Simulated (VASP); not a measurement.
## Run report: GeSi$_{3}$, geometry relaxation (part 2 of 4)

The same run, continued: GeSi$_{3}$ (P1, 8 atoms in the cell); Kohn-Sham DFT of a periodic cell, PBE, VASP PAW PBE potentials, recommended, no spin polarisation (VASP 6.6.1); cutoff 520 eV, 4×4×4 k-mesh, Gaussian smearing of 0.15 eV. The structure was built on a prototype by a generator; it need not be a known phase.

Geometry of the input (Å; fractional positions):
```
3.9574  2.1784  3.2870
-3.9650  2.3636  3.1653
0.1566  -4.4621  3.1697
Si 0.6205  0.1012  0.6185
Si 0.3627  0.3644  0.8746
Si 0.8631  0.3732  0.3799
Si 0.3818  0.8873  0.3781
Si 0.1283  0.6143  0.6073
Si 0.6090  0.6286  0.1163
Ge 0.8513  0.8885  0.9000
Ge 0.1301  0.1630  0.1352
```

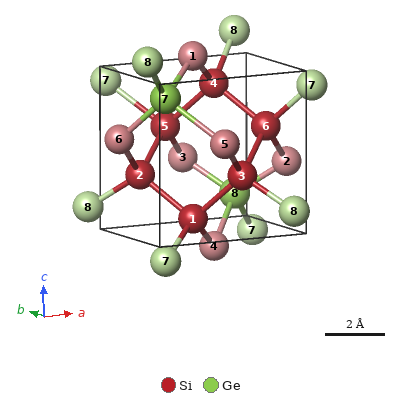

The starting structure (ball-and-stick view of the cell of the calculation, set on other vectors, seen slightly off an axis; neighbours outside the cell are drawn fainter; atoms are numbered from 1 in the order of the input). An atom can appear more than once, as a periodic image.

OSZICAR, continued
```
RMM:   2    -0.414557358806E+02   -0.37694E-03   -0.13545E-02  2814   0.100E+00    0.144E-01
RMM:   3    -0.414555915489E+02    0.14433E-03   -0.52561E-03  2830   0.676E-01    0.319E-02
RMM:   4    -0.414557333872E+02   -0.14184E-03   -0.21642E-03  3205   0.379E-01    0.287E-02
RMM:   5    -0.414557535775E+02   -0.20190E-04   -0.22823E-04  3012   0.112E-01    0.178E-02
RMM:   6    -0.414557554424E+02   -0.18649E-05   -0.31799E-05  1535   0.433E-02
  14 F= -.41455755E+02 E0= -.41455465E+02  d E =-.972113E-02
       N       E                     dE             d eps       ncg     rms          rms(c)
DAV:   1    -0.414584719934E+02   -0.27184E-02   -0.10497E+00  2903   0.659E+00    0.180E-01
RMM:   2    -0.414591383562E+02   -0.66636E-03   -0.12144E-02  2813   0.922E-01    0.101E-01
RMM:   3    -0.414593192692E+02   -0.18091E-03   -0.44802E-03  2961   0.569E-01    0.233E-02
RMM:   4    -0.414594170661E+02   -0.97797E-04   -0.13153E-03  3119   0.288E-01    0.230E-02
RMM:   5    -0.414594285426E+02   -0.11477E-04   -0.14545E-04  2331   0.928E-02    0.153E-02
RMM:   6    -0.414594292336E+02   -0.69099E-06   -0.18120E-05  1423   0.351E-02
  15 F= -.41459429E+02 E0= -.41459142E+02  d E =-.367379E-02
       N       E                     dE             d eps       ncg     rms          rms(c)
DAV:   1    -0.414597516932E+02   -0.32315E-03   -0.14559E+00  2952   0.778E+00    0.213E-01
RMM:   2    -0.414606919323E+02   -0.94024E-03   -0.17109E-02  2811   0.110E+00    0.118E-01
RMM:   3    -0.414609607813E+02   -0.26885E-03   -0.63199E-03  2974   0.673E-01    0.277E-02
RMM:   4    -0.414610924065E+02   -0.13163E-03   -0.17661E-03  3110   0.335E-01    0.272E-02
RMM:   5    -0.414611093431E+02   -0.16937E-04   -0.20872E-04  2756   0.110E-01    0.181E-02
RMM:   6    -0.414611107007E+02   -0.13576E-05   -0.25876E-05  1481   0.382E-02
  16 F= -.41461111E+02 E0= -.41460822E+02  d E =-.535526E-02
       N       E                     dE             d eps       ncg     rms          rms(c)
DAV:   1    -0.414626404279E+02   -0.15311E-02   -0.11858E-01  2756   0.218E+00    0.124E-01
RMM:   2    -0.414626030077E+02    0.37420E-04   -0.26071E-03  2816   0.468E-01    0.726E-02
RMM:   3    -0.414625046247E+02    0.98383E-04   -0.88857E-04  2840   0.246E-01    0.128E-02
RMM:   4    -0.414625297277E+02   -0.25103E-04   -0.29645E-04  3221   0.135E-01    0.119E-02
RMM:   5    -0.414625318766E+02   -0.21489E-05   -0.27703E-05  1473   0.399E-02
  17 F= -.41462532E+02 E0= -.41462242E+02  d E =-.142118E-02
       N       E                     dE             d eps       ncg     rms          rms(c)
DAV:   1    -0.414628844915E+02   -0.35476E-03   -0.31432E-02  2928   0.112E+00    0.648E-02
RMM:   2    -0.414628680269E+02    0.16465E-04   -0.67177E-04  2815   0.237E-01    0.374E-02
RMM:   3    -0.414628418106E+02    0.26216E-04   -0.24157E-04  2846   0.125E-01    0.672E-03
RMM:   4    -0.414628476691E+02   -0.58586E-05   -0.71066E-05  2065   0.679E-02
  18 F= -.41462848E+02 E0= -.41462556E+02  d E =-.173697E-02
```

Parts of OUTCAR
```
EDIFF = 1E-5
   EDIFFG = -0.03
   ENCUT = 520
   GGA = PE
   IBRION = 2
   ISIF = 3
   ISMEAR = 0
   ISYM = 0
   LASPH = T
   LREAL = Auto
   NELM = 80
   NSW = 110
   PREC = Normal

 ion  position               nearest neighbor table
   1  0.620  0.101  0.619-   4 2.23   7 2.40   3 2.42   2 2.43
   2  0.363  0.364  0.875-   8 2.22   6 2.41   1 2.43   5 2.48
   3  0.863  0.373  0.380-   8 2.27   5 2.36   1 2.42   6 2.55
   4  0.382  0.887  0.378-   1 2.23   6 2.34   5 2.43   8 2.54
   5  0.128  0.614  0.607-   3 2.36   4 2.43   2 2.48   7 2.63
   6  0.609  0.629  0.116-   7 2.31   4 2.34   2 2.41   3 2.55
   7  0.851  0.888  0.900-   6 2.31   1 2.40   8 2.54   5 2.63
   8  0.130  0.163  0.135-   2 2.22   3 2.27   7 2.54   4 2.54

IMPORTANT INFORMATION: All symmetrisations will be switched off!
NOSYMM: (Re-)initialisation of all symmetry stuff for point group C_1.

----------------------------------------------------------------------------------------

                                     Primitive cell

  volume of cell :     170.9382

  direct lattice vectors                    reciprocal lattice vectors
     3.957377370  2.178383550  3.286994370     0.126454416  0.076421804  0.101337611
    -3.965022040  2.363579890  3.165315460    -0.126196644  0.070370375  0.105298043
     0.156562420 -4.462148000  3.169675980    -0.005111805 -0.149523951  0.105248083

  length of vectors
     5.586637855  5.597064555  5.475593336     0.179165629  0.178788312  0.182922665

  position of ions in fractional coordinates (direct lattice)
     0.620494330  0.101249040  0.618535430
     0.362676920  0.364416790  0.874577530
     0.863065260  0.373247060  0.379917680
     0.381811080  0.887343310  0.378148270
     0.128254750  0.614323340  0.607329970
     0.609018700  0.628578670  0.116313800
     0.851299410  0.888480920  0.900034610
     0.130074380  0.163032460  0.135160520

  ion indices of the primitive-cell ions
   primitive index   ion index
                 1           1
                 2           2
                 3           3
                 4           4
                 5           5
                 6           6
                 7           7
                 8           8

----------------------------------------------------------------------------------------

 KPOINTS: k-points

Automatic generation of k-mesh.
 Grid dimensions read from file:
 generate k-points for:    4    4    4

 Generating k-lattice:

  Cartesian coordinates                     Fractional coordinates (reciprocal lattice)
     0.031613604  0.019105451  0.025334403     0.250000000  0.000000000 -0.000000000
    -0.031549161  0.017592594  0.026324511     0.000000000  0.250000000 -0.000000000
    -0.001277951 -0.037380988  0.026312021     0.000000000 -0.000000000  0.250000000

  Length of vectors
     0.044791407  0.044697078  0.045730666

  Shift w.r.t. Gamma in fractional coordinates (k-lattice)
     0.000000000  0.000000000  0.000000000

 Subroutine IBZKPT returns following result:
 ===========================================

 Found     36 irreducible k-points:

 Following reciprocal coordinates:
            Coordinates               Weight
  0.000000  0.000000  0.000000      1.000000
  0.250000  0.000000  0.000000      2.000000
  0.500000  0.000000  0.000000      1.000000
  0.000000  0.250000 -0.000000      2.000000
  0.250000  0.250000 -0.000000      2.000000
  0.500000  0.250000 -0.000000      2.000000
 -0.250000  0.250000 -0.000000      2.000000
  0.000000  0.500000 -0.000000      1.000000
  0.250000  0.500000 -0.000000      2.000000
  0.500000  0.500000 -0.000000      1.000000
 -0.000000  0.000000  0.250000      2.000000
  0.250000 -0.000000  0.250000      2.000000
  0.500000 -0.000000  0.250000      2.000000
 -0.250000 -0.000000  0.250000      2.000000
  0.000000  0.250000  0.250000      2.000000
  0.250000  0.250000  0.250000      2.000000
  0.500000  0.250000  0.250000      2.000000
 -0.250000  0.250000  0.250000      2.000000
 -0.000000  0.500000  0.250000      2.000000
  0.250000  0.500000  0.250000      2.000000
  0.500000  0.500000  0.250000      2.000000
 -0.250000  0.500000  0.250000      2.000000
  0.000000 -0.250000  0.250000      2.000000
  0.250000 -0.250000  0.250000      2.000000
 [... further k-points ...]
   k-points           NKPTS =     36   k-points in BZ     NKDIM =     36   number of bands    NBANDS=     31
   number of dos      NEDOS =    301   number of ions     NIONS =      8
   total plane-waves  NPLWV =  32768
   dimension x,y,z NGX =    32 NGY =   32 NGZ =   32
   dimension x,y,z NGXF=    64 NGYF=   64 NGZF=   64
   ions per type =               6   2
   NGX,Y,Z   is equivalent  to a cutoff of   9.52,  9.50,  9.72 a.u.
   NGXF,Y,Z  is equivalent  to a cutoff of  19.04, 19.01, 19.43 a.u.
 SYSTEM =  unknown system
   PREC   = normal    normal or accurate (medium, high low for compatibility)
   ISTART =      0    job   : 0-new  1-cont  2-samecut
   ICHARG =      2    charge: 1-file 2-atom 10-const
   ISPIN  =      1    spin polarized calculation?
   LNONCOLLINEAR =      F non collinear calculations
   LSORBIT =      F    spin-orbit coupling
   LASPH  =      T    aspherical Exc in radial PAW
   ENCUT  =  520.0 eV  38.22 Ry    6.18 a.u.  10.39 10.41 10.18*2*pi/ulx,y,z
   NELM   =     80;   NELMIN=  2; NELMDL= -5     # of ELM steps
   EDIFF  = 0.1E-04   stopping-criterion for ELM
   LREAL  =      T    real-space projection
   EDIFFG = -.3E-01   stopping-criterion for IOM
   NSW    =    110    number of steps for IOM
   IBRION =      2    ionic relax: 0-MD 1-quasi-New 2-CG
   NFREE  =      1    steps in history (QN), initial steepest desc. (CG)
   ISIF   =      3    stress and relaxation
   ISYM   =      0    0-nonsym 1-usesym 2-fastsym
   POTIM  = 0.5000    time-step for ionic-motion
   TEBEG  =    0.0;   TEEND  =   0.0 temperature during run
   PSTRESS=    0.0 pullay stress
   NELECT =      52.0000    total number of electrons
   NUPDOWN=      -1.0000    fix difference up-down
   EMIN   =  10.00;   EMAX   =-10.00  energy-range for DOS
   EFERMI =   0.00;   METHOD = LEGACY
   ISMEAR =     0;   SIGMA  =   0.15  broadening in eV -4-tet -1-fermi 0-gaus
   EFERMI_NEDOS =   21; number of points for ismear=-14 and -15
   IALGO  =     68    algorithm
   IMIX   =      4    mixing-type and parameters
     AMIX     =   0.40;   BMIX     =  1.00
     AMIX_MAG =   1.60;   BMIX_MAG =  1.00
  volume/ion in A,a.u.               =      21.37       144.19
  Fermi-wavevector in a.u.,A,eV,Ry     =   1.101023  2.080631 16.493674  1.212251
  Thomas-Fermi vector in A             =   2.237443
   LORBIT       =      0    0 simple, 1 ext, 2 COOP (PROOUT), +10 PAW based schemes
   GGA     = PE    functional components
   LHFCALC =     F    Hartree Fock is set to
   AEXX    =    0.0000 exact exchange contribution
   IVDW    =     0    specifies the selected vdW correction
   LEPSILON=     F    determine dielectric tensor
   LRPA    =     F    only Hartree local field effects (RPA)
 conjugate gradient relaxation of ions
 non-spin polarized calculation
 RMM-DIIS sequential band-by-band and
 Gauss-broadening in eV      SIGMA  =   0.15
  energy-cutoff  :      520.00
  volume of cell :      170.94
 maximum number of plane-waves:      4620
   NGX = 21   NGY = 21   NGZ = 21

--------------------------------------- Ionic step        1  -------------------------------------------

 number of electron      51.9999971 magnetization

 Free energy of the ion-electron system (eV)
  ---------------------------------------------------
  ext. energy  EPLUGINS =         0.00000000
  ---------------------------------------------------
  free energy    TOTEN  =       -40.44942991 eV

  energy without entropy =      -40.44723201  energy(sigma->0) =      -40.44833096

------------------------ aborting loop because EDIFF is reached ----------------------------------------

  FORCE on cell =-STRESS in cart. coord.  units (eV):
  Direction    XX          YY          ZZ          XY          YZ          ZX
  --------------------------------------------------------------------------------------
  -------------------------------------------------------------------------------------
  Total       -3.0145509      3.9535207      1.0185393      4.1177899      0.6624682     -2.0400604
  in kB      -28.2549221     37.0557415      9.5466124     38.5954112      6.2092129    -19.1211722
  external PRESSURE =       6.1158106 kB  Pullay stress =       0.0000000 kB

 VOLUME and BASIS-vectors are now :
 -----------------------------------------------------------------------------
  energy-cutoff  :      520.00
  volume of cell :      170.94
      direct lattice vectors                 reciprocal lattice vectors
     3.957377370  2.178383550  3.286994370     0.126454416  0.076421804  0.101337611
    -3.965022040  2.363579890  3.165315460    -0.126196644  0.070370375  0.105298043
     0.156562420 -4.462148000  3.169675980    -0.005111805 -0.149523951  0.105248083

 POSITION                                       TOTAL-FORCE (eV/Angst)
 -----------------------------------------------------------------------------------
      2.15091     -1.16901      4.32060        -0.666936      0.019988      1.846310
      0.12725     -2.25112      5.11774        -0.173872      2.726570      0.525586
      1.99502      1.06704      5.22255        -1.664101     -0.353572      0.228494
     -1.94816      1.24168      5.26234        -0.373479     -0.357555     -1.966611
     -1.83317     -0.97861      4.29114        -0.765275     -0.820353      0.911075
     -0.06400      2.29336      4.36017         0.770053     -1.174581     -0.242285
     -0.01302     -0.06164      8.46336         1.428697      1.604772      0.052545
     -0.11051      0.06559      1.37202         1.444912     -1.645270     -1.355113
 -----------------------------------------------------------------------------------
    total drift:                               -0.016078     -0.033150     -0.014712

  FREE ENERGIE OF THE ION-ELECTRON SYSTEM (eV)
  ---------------------------------------------------
  free  energy   TOTEN  =       -40.4494299094 eV

  energy  without entropy=      -40.4472320071  energy(sigma->0) =      -40.44833096

--------------------------------------- Ionic step        2  -------------------------------------------

 number of electron      52.0000027 magnetization

------------------------ aborting loop because EDIFF is reached ----------------------------------------

  FORCE on cell =-STRESS in cart. coord.  units (eV):
  Direction    XX          YY          ZZ          XY          YZ          ZX
  --------------------------------------------------------------------------------------
  -------------------------------------------------------------------------------------
  Total        1.6922376     -3.7818370     -2.4555299     -1.5308729     -2.3219367      0.6658092
  in kB       15.6945679    -35.0744477    -22.7736824    -14.1980004    -21.5346797      6.1750119
  external PRESSURE =     -14.0511874 kB  Pullay stress =       0.0000000 kB

 VOLUME and BASIS-vectors are now :
 -----------------------------------------------------------------------------
  energy-cutoff  :      520.00
  volume of cell :      172.75
      direct lattice vectors                 reciprocal lattice vectors
     3.899092679  2.341717875  3.267201334     0.128274828  0.071133142  0.102004980
    -3.873191824  2.334117228  3.242978163    -0.129052550  0.071460615  0.102793559
     0.003919760 -4.551980005  3.169392634    -0.000184606 -0.146448094  0.105184799

 POSITION                                       TOTAL-FORCE (eV/Angst)
 -----------------------------------------------------------------------------------
      1.99697     -1.12567      4.40603        -0.782416      0.604113     -0.425646
      0.00080     -2.14661      5.16475         0.180909     -0.697328      0.170990
      1.84162      1.14347      5.24636         0.364069     -0.094944      0.250558
     -1.96360      1.22545      5.22828         0.627230     -0.695685      0.195144
     -1.91471     -1.07158      4.38066        -0.970425      0.104744      0.086092
     -0.02432      2.30673      4.38445        -0.202260      0.425997      0.180310
     -0.04887      0.05137      8.51727         1.280232     -0.292393     -0.176584
     -0.05648     -0.00991      1.31512        -0.497339      0.645495     -0.280864
 -----------------------------------------------------------------------------------
    total drift:                               -0.008762      0.006724     -0.005484

  FREE ENERGIE OF THE ION-ELECTRON SYSTEM (eV)
  ---------------------------------------------------
  free  energy   TOTEN  =       -41.2132962484 eV

  energy  without entropy=      -41.2107721378  energy(sigma->0) =      -41.21203419
```

(Continued in part 3 of 4.)

Run time: the PBE cell relaxation behind this (8 atoms in its input) took 2.6 min of wall time on 2 MPI ranks of Intel Xeon 6975P-C (Granite Rapids). Command: `mpirun -np 2 vasp_std > vasp.out`. The host was shared with other jobs.

A closer look at the VASP input:

There is a warning in the output of the VASP run above:

```
You have a (more or less) 'small supercell' and for smaller cells
it is recommended to use the reciprocal-space projection scheme!
The real-space optimization is not efficient for small cells and it
is also less accurate ...
Therefore, set LREAL=.FALSE. in the INCAR file.
```

LREAL = Auto evaluates the projectors on a real-space grid. That approximation is meant to save time in large cells, and LREAL = .FALSE. avoids its error.

The run was repeated with this line in the INCAR, and nothing else changed:

```
LREAL = .FALSE.
```

The warning no longer appears.

|  | first run | second run |
| --- | --- | --- |
| energy per atom, σ → 0 (eV) | -5.1828 | -5.1827 |

Here the values hardly move, which could only be known by checking.

Both runs used VASP 6.6.1, the later one in a build with local bug fixes. The second took 8.7 min on one core of an Intel Xeon 6975P-C, on a shared host.
